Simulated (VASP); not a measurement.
Geometry relaxation, with input and output: Hf3SnS4 (part 4 of 5)

The same run, continued: Hf3SnS4 (P1, 8 atoms in the cell); Kohn-Sham DFT of a periodic cell, PBE, VASP PAW PBE potentials, recommended, no spin polarisation (VASP 6.6.1); cutoff 520 eV, 7×7×2 k-mesh, Gaussian smearing of 0.15 eV. The structure was built on a prototype by a generator; it need not be a known phase.

Geometry of the input (Å; fractional positions):
```
3.6619  -0.0247  0.0161
-1.8524  3.1422  0.0128
0.0791  0.1183  17.5923
Hf 0.0099  0.0405  0.0142
Hf 0.5768  0.3260  0.6215
Hf 0.3488  0.6823  0.3700
Sn 0.0008  0.9944  0.5018
S  0.6221  0.3509  0.9225
S  0.3677  0.7057  0.0859
S  0.4169  0.7055  0.6994
S  0.6787  0.4136  0.2812
```

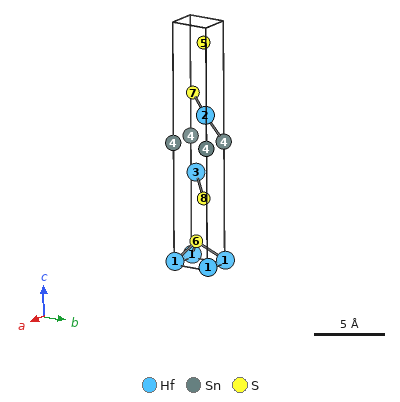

The starting structure (ball-and-stick view of the cell of the calculation, set on other vectors, seen slightly off an axis; atoms are numbered from 1 in the order of the input). An atom can appear more than once, as a periodic image.

**Parts of OUTCAR, continued**
```
 k-point     5 :       0.0000    0.1429    0.0000
  band No.  band energies     occupation
      1     -27.3737      2.00000
      2     -27.3121      2.00000
      3     -27.3003      2.00000
      4     -27.2895      2.00000
      5     -27.2389      2.00000
      6     -27.2167      2.00000
      7     -27.1978      2.00000
      8     -27.1628      2.00000
      9     -27.1263      2.00000
     10     -16.9906      2.00000
     11     -16.9754      2.00000
     12     -16.9007      2.00000
     13     -16.8925      2.00000
     14     -16.8764      2.00000
     15      -9.3684      2.00000
     16      -9.2935      2.00000
     17      -9.2856      2.00000
     18      -8.2154      2.00000
     19      -4.8786      2.00000
     20      -1.1483      2.00000
     21      -0.7157      2.00000
     22      -0.0814      2.00000
     23       0.2267      2.00000
     24       0.4054      2.00000
     25       0.5855      2.00000
     26       0.8273      2.00000
     27       0.9287      2.00000
     28       1.0605      2.00000
     29       2.0317      2.00000
     30       2.4133      2.00000
     31       2.7752      2.00000
     32       2.7986      2.00000
     33       4.2563      1.83515
     34       4.9452      0.00000
     35       5.0498      0.00000
     36       5.2458      0.00000
     37       5.3984      0.00000
     38       5.4360      0.00000
     39       5.5819      0.00000
     40       5.9924      0.00000

 [... the levels of 18 k-points are left out ...]

 k-point    24 :      -0.2857    0.4286    0.0000
  band No.  band energies     occupation
      1     -27.4304      2.00000
      2     -27.3607      2.00000
      3     -27.3486      2.00000
      4     -27.3323      2.00000
      5     -27.2855      2.00000
      6     -27.2777      2.00000
      7     -27.2325      2.00000
      8     -27.1908      2.00000
      9     -27.1664      2.00000
     10     -16.9918      2.00000
     11     -16.9327      2.00000
     12     -16.9153      2.00000
     13     -16.9014      2.00000
     14     -16.8479      2.00000
     15      -8.7993      2.00000
     16      -8.7818      2.00000
     17      -8.4426      2.00000
     18      -8.1760      2.00000
     19      -3.4559      2.00000
     20      -0.8966      2.00000
     21      -0.7560      2.00000
     22      -0.5550      2.00000
     23      -0.0767      2.00000
     24       0.3445      2.00000
     25       0.4552      2.00000
     26       0.7581      2.00000
     27       0.8260      2.00000
     28       0.8918      2.00000
     29       0.9891      2.00000
     30       1.5208      2.00000
     31       1.5685      2.00000
     32       2.1945      2.00000
     33       2.4058      2.00000
     34       3.2613      2.00000
     35       4.4723      0.51708
     36       4.8298      0.00006
     37       5.3173      0.00000
     38       5.3845      0.00000
     39       6.2430      0.00000
     40       6.5279      0.00000

 [... further k-points ...]

[... ionic steps 4 to 30 ...]

--------------------------------------- Ionic step       31  -------------------------------------------

 number of electron      68.0000020 magnetization

------------------------ aborting loop because EDIFF is reached ----------------------------------------

  FORCE on cell =-STRESS in cart. coord.  units (eV):
  Direction    XX          YY          ZZ          XY          YZ          ZX
  --------------------------------------------------------------------------------------
  -------------------------------------------------------------------------------------
  Total        0.0854543     -0.0507875      0.0957609     -0.1112904      0.1325252     -0.1107400
  in kB        0.6920842     -0.4113217      0.7755562     -0.9013279      1.0733063     -0.8968702
  external PRESSURE =       0.3521062 kB  Pullay stress =       0.0000000 kB

 VOLUME and BASIS-vectors are now :
 -----------------------------------------------------------------------------
  energy-cutoff  :      520.00
  volume of cell :      197.83
      direct lattice vectors                 reciprocal lattice vectors
     3.613451953  0.000207481 -0.031248576     0.276745847  0.159805508  0.001311298
    -1.807357217  3.129627400  0.035770486    -0.000034931  0.319528601 -0.001917696
    -0.143514636  0.104980524 17.494585744     0.000494391 -0.000367885  0.057166805

 POSITION                                       TOTAL-FORCE (eV/Angst)
 -----------------------------------------------------------------------------------
     -0.06081      0.11236      0.11876        -0.017188     -0.004198     -0.010985
      1.72247      1.15317     10.87797         0.032966     -0.017658     -0.024218
     -0.11096      2.22183      6.45746        -0.036816      0.024195     -0.004276
     -0.09427      0.12607      8.66494        -0.000939     -0.029928      0.017911
      1.58712      1.26958     16.14666        -0.008438     -0.003853     -0.028043
     -0.05440      2.18548      1.59031         0.017069      0.015885      0.023035
     -0.06769      2.18214     12.27100        -0.022434      0.026547      0.013930
      1.67785      1.19130      5.06349         0.035779     -0.010990      0.012647
 -----------------------------------------------------------------------------------
    total drift:                                0.018266      0.012517     -0.003110

  FREE ENERGIE OF THE ION-ELECTRON SYSTEM (eV)
  ---------------------------------------------------
  free  energy   TOTEN  =       -59.7466795330 eV

  energy  without entropy=      -59.6911558390  energy(sigma->0) =      -59.71891769

--------------------------------------- Ionic step       32  -------------------------------------------

 number of electron      68.0000021 magnetization

------------------------ aborting loop because EDIFF is reached ----------------------------------------

  FORCE on cell =-STRESS in cart. coord.  units (eV):
  Direction    XX          YY          ZZ          XY          YZ          ZX
  --------------------------------------------------------------------------------------
  -------------------------------------------------------------------------------------
  Total        0.1113931      0.0082326      0.1251336     -0.0804139      0.0885735     -0.0779504
  in kB        0.9027686      0.0667200      1.0141269     -0.6517023      0.7178304     -0.6317370
  external PRESSURE =       0.6612052 kB  Pullay stress =       0.0000000 kB

 VOLUME and BASIS-vectors are now :
 -----------------------------------------------------------------------------
  energy-cutoff  :      520.00
  volume of cell :      197.69
      direct lattice vectors                 reciprocal lattice vectors
     3.613110660 -0.000691551 -0.033804185     0.276814266  0.159900122  0.001478943
    -1.807974448  3.129562830  0.037622104     0.000042663  0.319581871 -0.001977858
    -0.155960994  0.108249540 17.487569231     0.000535001 -0.000378443  0.057190590

 POSITION                                       TOTAL-FORCE (eV/Angst)
 -----------------------------------------------------------------------------------
     -0.06109      0.11157      0.11936        -0.016436     -0.003084     -0.011659
      1.71182      1.15444     10.87307         0.030057     -0.005436     -0.038749
     -0.11477      2.22343      6.45413        -0.024717      0.019332      0.002406
     -0.10011      0.12792      8.65967         0.000268     -0.032512      0.031353
      1.57334      1.27121     16.13973        -0.004027      0.001892     -0.032163
     -0.05343      2.18550      1.59139         0.009692      0.009517      0.027304
     -0.07712      2.18463     12.26744        -0.014670      0.015599      0.017254
      1.67416      1.19173      5.05951         0.019833     -0.005308      0.004253
 -----------------------------------------------------------------------------------
    total drift:                                0.014494      0.020578     -0.011946

  FREE ENERGIE OF THE ION-ELECTRON SYSTEM (eV)
  ---------------------------------------------------
  free  energy   TOTEN  =       -59.7466469337 eV

  energy  without entropy=      -59.6910736949  energy(sigma->0) =      -59.71886031

--------------------------------------- Ionic step       33  -------------------------------------------

 number of electron      68.0000021 magnetization

 Free energy of the ion-electron system (eV)
  ---------------------------------------------------
  ext. energy  EPLUGINS =         0.00000000
  ---------------------------------------------------
  free energy    TOTEN  =       -59.74691281 eV

  energy without entropy =      -59.69131700  energy(sigma->0) =      -59.71911491

 E-fermi :   4.4150     XC(G=0):  -9.4201

 val. band max:        4.3396712210   @ k =   0.4286   0.0000   0.5000
 cond. band min:       4.4210233009   @ k =  -0.2857   0.2857   0.0000
 fundamental gap:      0.0813520799
 Fermi energy:         4.4150302914

 k-point     1 :       0.0000    0.0000    0.0000
  band No.  band energies     occupation
      1     -27.3311      2.00000
      2     -27.2637      2.00000
      3     -27.2566      2.00000
      4     -27.2241      2.00000
      5     -27.2238      2.00000
      6     -27.1575      2.00000
      7     -27.1553      2.00000
      8     -27.1531      2.00000
      9     -27.1512      2.00000
     10     -17.0615      2.00000
     11     -17.0608      2.00000
     12     -16.9614      2.00000
     13     -16.9605      2.00000
     14     -16.9526      2.00000
     15      -9.5811      2.00000
     16      -9.4418      2.00000
     17      -9.4178      2.00000
     18      -8.1910      2.00000
     19      -5.2206      2.00000
     20      -1.4383      2.00000
     21      -0.9562      2.00000
     22      -0.2934      2.00000
     23       0.7136      2.00000
     24       0.7229      2.00000
     25       1.0024      2.00000
     26       1.0140      2.00000
     27       1.0535      2.00000
     28       1.0654      2.00000
     29       1.9126      2.00000
     30       2.5305      2.00000
     31       3.2849      2.00000
     32       3.2919      2.00000
     33       5.3740      0.00000
     34       5.3801      0.00000
     35       5.3907      0.00000
     36       5.3950      0.00000
     37       5.4595      0.00000
     38       5.4619      0.00000
     39       5.4833      0.00000
     40       5.7863      0.00000

 k-point     2 :       0.1429    0.0000    0.0000
  band No.  band energies     occupation
      1     -27.3237      2.00000
      2     -27.2624      2.00000
      3     -27.2576      2.00000
      4     -27.2517      2.00000
      5     -27.2324      2.00000
      6     -27.1912      2.00000
      7     -27.1872      2.00000
      8     -27.1656      2.00000
      9     -27.1612      2.00000
     10     -17.0628      2.00000
     11     -17.0475      2.00000
     12     -16.9678      2.00000
     13     -16.9614      2.00000
     14     -16.9435      2.00000
     15      -9.3624      2.00000
     16      -9.2872      2.00000
     17      -9.2730      2.00000
     18      -8.2007      2.00000
     19      -4.9823      2.00000
     20      -1.1798      2.00000
     21      -0.7065      2.00000
     22      -0.0853      2.00000
     23       0.2363      2.00000
     24       0.4164      2.00000
     25       0.6184      2.00000
     26       0.8230      2.00000
     27       1.0360      2.00000
     28       1.0743      2.00000
     29       2.0704      2.00000
     30       2.4333      2.00000
     31       2.8109      2.00000
     32       2.8173      2.00000
     33       4.2022      1.95524
     34       4.9451      0.00000
     35       5.0111      0.00000
     36       5.2880      0.00000
     37       5.4065      0.00000
     38       5.4903      0.00000
     39       5.5131      0.00000
     40       5.9932      0.00000

 k-point     3 :       0.2857    0.0000    0.0000
  band No.  band energies     occupation
      1     -27.3476      2.00000
      2     -27.3065      2.00000
      3     -27.2753      2.00000
      4     -27.2714      2.00000
      5     -27.2518      2.00000
      6     -27.2396      2.00000
      7     -27.2345      2.00000
      8     -27.1844      2.00000
      9     -27.1801      2.00000
     10     -17.0691      2.00000
     11     -17.0178      2.00000
     12     -16.9824      2.00000
     13     -16.9615      2.00000
     14     -16.9215      2.00000
     15      -8.9778      2.00000
     16      -8.9661      2.00000
     17      -8.7826      2.00000
     18      -8.2004      2.00000
     19      -4.2531      2.00000
     20      -0.8944      2.00000
     21      -0.4969      2.00000
     22      -0.2880      2.00000
     23       0.0167      2.00000
     24       0.1140      2.00000
     25       0.3697      2.00000
     26       0.7619      2.00000
     27       0.9568      2.00000
     28       1.0288      2.00000
     29       1.0591      2.00000
     30       1.9977      2.00000
     31       2.3184      2.00000
     32       2.5697      2.00000
     33       2.6019      2.00000
     34       4.4382      0.82739
     35       4.5902      0.09856
     36       4.8102      0.00019
     37       4.8292      0.00009
     38       5.4414      0.00000
     39       5.9383      0.00000
     40       6.8702      0.00000

 k-point     4 :       0.4286    0.0000    0.0000
  band No.  band energies     occupation
      1     -27.4141      2.00000
      2     -27.3368      2.00000
      3     -27.3327      2.00000
      4     -27.2932      2.00000
      5     -27.2672      2.00000
      6     -27.2299      2.00000
      7     -27.2257      2.00000
      8     -27.1995      2.00000
      9     -27.1951      2.00000
     10     -17.0752      2.00000
     11     -16.9982      2.00000
     12     -16.9937      2.00000
     13     -16.9571      2.00000
     14     -16.9030      2.00000
     15      -8.7109      2.00000
     16      -8.7097      2.00000
     17      -8.4561      2.00000
     18      -8.0071      2.00000
     19      -3.1352      2.00000
     20      -1.3283      2.00000
     21      -1.2554      2.00000
     22      -0.9527      2.00000
     23       0.1359      2.00000
     24       0.3363      2.00000
     25       0.6009      2.00000
     26       0.8849      2.00000
     27       0.9001      2.00000
     28       0.9550      2.00000
     29       0.9946      2.00000
     30       1.0042      2.00000
     31       2.0139      2.00000
     32       2.1060      2.00000
     33       2.2405      2.00000
     34       4.1196      1.99465
     35       4.3376      1.53478
     36       4.5413      0.23388
     37       4.8574      0.00003
     38       5.5431      0.00000
     39       6.9048      0.00000
     40       7.3520      0.00000

 k-point     5 :       0.0000    0.1429    0.0000
  band No.  band energies     occupation
      1     -27.3237      2.00000
      2     -27.2622      2.00000
      3     -27.2576      2.00000
      4     -27.2517      2.00000
      5     -27.2326      2.00000
      6     -27.1917      2.00000
      7     -27.1876      2.00000
      8     -27.1649      2.00000
      9     -27.1608      2.00000
     10     -17.0630      2.00000
     11     -17.0473      2.00000
     12     -16.9676      2.00000
     13     -16.9616      2.00000
     14     -16.9435      2.00000
     15      -9.3624      2.00000
     16      -9.2873      2.00000
     17      -9.2730      2.00000
     18      -8.2010      2.00000
     19      -4.9824      2.00000
     20      -1.1800      2.00000
     21      -0.7066      2.00000
     22      -0.0853      2.00000
     23       0.2351      2.00000
     24       0.4158      2.00000
     25       0.6172      2.00000
     26       0.8271      2.00000
     27       1.0369      2.00000
     28       1.0756      2.00000
     29       2.0671      2.00000
     30       2.4319      2.00000
     31       2.8110      2.00000
     32       2.8197      2.00000
     33       4.2023      1.95512
     34       4.9436      0.00000
     35       5.0140      0.00000
     36       5.2851      0.00000
     37       5.4070      0.00000
     38       5.4921      0.00000
     39       5.5093      0.00000
     40       5.9983      0.00000

 [... the levels of 18 k-points are left out ...]

 k-point    24 :      -0.2857    0.4286    0.0000
  band No.  band energies     occupation
      1     -27.3821      2.00000
      2     -27.3093      2.00000
      3     -27.3051      2.00000
      4     -27.2969      2.00000
      5     -27.2802      2.00000
      6     -27.2324      2.00000
      7     -27.2281      2.00000
      8     -27.2094      2.00000
      9     -27.2055      2.00000
     10     -17.0621      2.00000
     11     -17.0105      2.00000
     12     -16.9868      2.00000
     13     -16.9653      2.00000
     14     -16.9088      2.00000
     15      -8.7696      2.00000
     16      -8.7676      2.00000
     17      -8.4313      2.00000
     18      -8.1692      2.00000
     19      -3.5416      2.00000
     20      -0.8712      2.00000
     21      -0.7458      2.00000
     22      -0.5648      2.00000
     23      -0.0739      2.00000
     24       0.3164      2.00000
     25       0.4512      2.00000
     26       0.7316      2.00000
     27       0.8126      2.00000
     28       0.8780      2.00000
     29       0.9879      2.00000
     30       1.4796      2.00000
     31       1.5350      2.00000
     32       2.2312      2.00000
     33       2.3563      2.00000
     34       3.2116      2.00000
     35       4.4691      0.61048
     36       5.0462      0.00000
     37       5.3130      0.00000
     38       5.3521      0.00000
     39       6.2947      0.00000
     40       6.5965      0.00000

 [... further k-points ...]

------------------------ aborting loop because EDIFF is reached ----------------------------------------

  FORCE on cell =-STRESS in cart. coord.  units (eV):
  Direction    XX          YY          ZZ          XY          YZ          ZX
  --------------------------------------------------------------------------------------
  -------------------------------------------------------------------------------------
  Total        0.0692695     -0.0019821      0.1211966     -0.0211602      0.0528685      0.0165878
  in kB        0.5609320     -0.0160510      0.9814283     -0.1713518      0.4281196      0.1343251
  external PRESSURE =       0.5087697 kB  Pullay stress =       0.0000000 kB

 VOLUME and BASIS-vectors are now :
 -----------------------------------------------------------------------------
  energy-cutoff  :      520.00
  volume of cell :      197.85
      direct lattice vectors                 reciprocal lattice vectors
     3.614239965 -0.001205589 -0.033859440     0.276750303  0.159928378  0.001453006
    -1.808979730  3.130027137  0.038214832     0.000087542  0.319561473 -0.002033784
    -0.156221611  0.111386792 17.495094407     0.000535422 -0.000388503  0.057166134

 POSITION                                       TOTAL-FORCE (eV/Angst)
 -----------------------------------------------------------------------------------
     -0.06142      0.11176      0.11904        -0.010549     -0.006166     -0.005850
      1.71334      1.15613     10.87698         0.014184     -0.006499     -0.004021
     -0.11604      2.22494      6.45766        -0.013364      0.012332     -0.000493
     -0.10034      0.12875      8.66454        -0.001848     -0.021215      0.015366
      1.57388      1.27418     16.14606        -0.006352      0.004511     -0.020189
     -0.05427      2.18611      1.59268         0.012159      0.007274      0.003823
     -0.07785      2.18713     12.27319        -0.005722      0.008280     -0.004129
      1.67477      1.19234      5.06221         0.011493      0.001483      0.015492
 -----------------------------------------------------------------------------------
    total drift:                                0.015902      0.019756     -0.014135

  FREE ENERGIE OF THE ION-ELECTRON SYSTEM (eV)
  ---------------------------------------------------
  free  energy   TOTEN  =       -59.7469128117 eV

  energy  without entropy=      -59.6913170037  energy(sigma->0) =      -59.71911491

 reached required accuracy - stopping structural energy minimisation
```

(Continued in part 5 of 5.)

Timing: the PBE cell relaxation behind this (8 atoms in its input) took 12 min on 4 MPI ranks of Intel Xeon Platinum 8488C (Sapphire Rapids). Command: `mpirun -np 4 vasp_std > vasp.out`. The host was shared, so the time is rough.

Checking the settings:

The output of the VASP run above holds a warning:

```
You have a (more or less) 'small supercell' and for smaller cells
it is recommended to use the reciprocal-space projection scheme!
The real-space optimization is not efficient for small cells and it
is also less accurate ...
Therefore, set LREAL=.FALSE. in the INCAR file.
```

LREAL = Auto evaluates the projectors on a real-space grid. That approximation is meant to save time in large cells, and LREAL = .FALSE. avoids its error.

So the calculation was run again with this line in the INCAR, all else as before:

```
LREAL = .FALSE.
```

The warning no longer appears.

|  | first run | second run |
| --- | --- | --- |
| energy per atom, σ → 0 (eV) | -7.4649 | -7.4642 |
| relaxed volume per atom (Å³) | 24.73 | 24.75 |

Here the values hardly move, which could only be known by checking.

Both runs used VASP 6.6.1, the later one in a build with local bug fixes. The second took 29 min on one core of an Intel Xeon 6975P-C, on a shared host.
